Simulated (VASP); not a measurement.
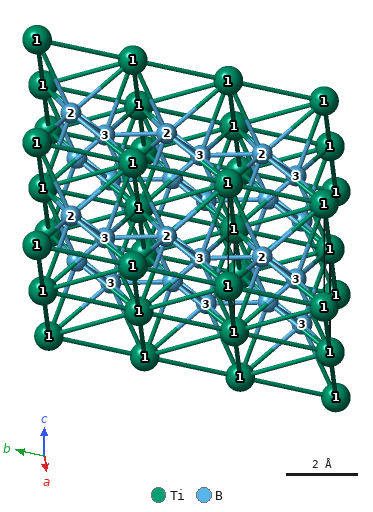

This is the input geometry for a relaxation of a crystal of TiB2 (a generated structure, set up in P6/mmm). Style: ball-and-stick. Shown: the cell of the calculation, repeated 2 × 3 × 2 with one cell outlined, from a free direction.

The run lets cell and atoms move.

These are results of VASP 6.6.1, Kohn-Sham DFT of a periodic cell, PBE, VASP PAW PBE potentials, recommended, not measurements.

The input:
```
  PREC = Accurate
  ENCUT = 230
  EDIFF = 1E-7
  ISMEAR = 1
  SIGMA = 0.1
  LREAL = False
  LASPH = True
  NELM = 120
  ALGO = Fast
  ISIF = 3
  LWAVE = False
  LCHARG = False
  GGA = PE
  IBRION = 2
  NSW = 40
  EDIFFG = -0.005
```

Launched with:
```bash
cat potpaw_PBE.64/Ti_sv/POTCAR potpaw_PBE.64/B/POTCAR > POTCAR
mpirun -np 1 vasp_std > vasp.out
```

The structure:
```
CELL_PARAMETERS angstrom
3.02000 0.00000 0.00000
-1.51000 2.61540 0.00000
0.00000 0.00000 3.20000
ATOMIC_POSITIONS crystal
Ti 0.00000 0.00000 0.00000
B 0.33333 0.66667 0.50000
B 0.66667 0.33333 0.50000
```

### What does the optimiser find from here?

Over 5 geometry steps the energy falls by 12.0 meV per atom. All forces vanish by symmetry, so only the cell relaxes. The pressure goes from −12.30 to 0.04 GPa. The atoms keep their places relative to the cell (all moves are under 0.005 Å). Cell: a = b 3.020 → 2.992 Å (−0.9 %), c 3.200 → 3.145 Å (−1.7 %). Volume −3.6 %. Near-neighbour distances that change, for instance: Ti1–Ti1 3.200 → 3.145 Å, Ti1–B2 2.366 → 2.336 Å, Ti1–Ti1 (another image) 3.020 → 2.992 Å, B2–B3 1.744 → 1.727 Å. The space group stays P6/mmm (No. 191). At step 1 the optimiser overshot: the energy rose above the start, and the next steps came back.

Step by step:

| step | E − E(0), meV/atom | pressure, GPa | volume, Å³/atom |
| --- | --- | --- | --- |
| 0 | 0.00 | -12.30 | 8.425 |
| 1 | 20.99 | 23.45 | 7.660 |
| 2 | -11.71 | -0.07 | 8.133 |
| 3 | -11.72 | 0.18 | 8.127 |
| 4 | -11.99 | 0.01 | 8.126 |
| 5 | -12.01 | 0.04 | 8.126 |

The end point in the same view:

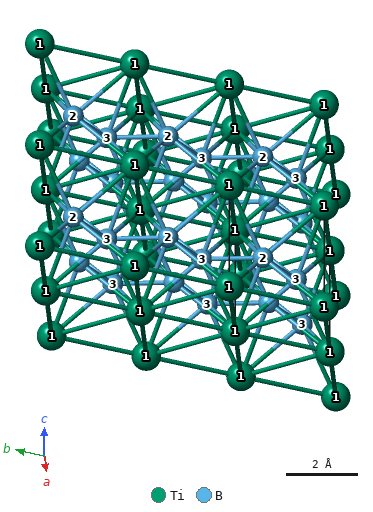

Timing: the PBE cell relaxation behind this (3 atoms in its input) took 94 s of wall time on one MPI rank of Intel Xeon 6975P-C (Granite Rapids). The host was shared with other jobs, which can slow a run.

Follow-up:

A setting needs another look in the VASP run above. ENCUT = 230 eV lies below the default cutoff (ENMAX) of the B potential. An incomplete basis shows most in the stress, where it acts as a false pressure (Pulay stress), and so also in a relaxed cell. The usual choice for stresses is about 1.3 times the largest ENMAX.

So the calculation was run again with this line in the INCAR, and nothing else changed:

```
ENCUT = 420
```

|  | first run | second run |
| --- | --- | --- |
| relaxed volume per atom (Å³) | 8.13 | 8.55 |
| relaxed length of the first cell vector (Å) | 2.992 | 3.032 |
| relaxed length of the third cell vector (Å) | 3.145 | 3.223 |

With the change the relaxed volume per atom grows by 0.42 Å³ (5.2 %). As far as this setting goes, the second run's values are the better ones. The other settings and the input cell are as before, and weren't tested.

Both runs used VASP 6.6.1, the later one in a build with local bug fixes that don't change this comparison. The second took 168 s on one core of an Intel Xeon 6975P-C, on a shared host.
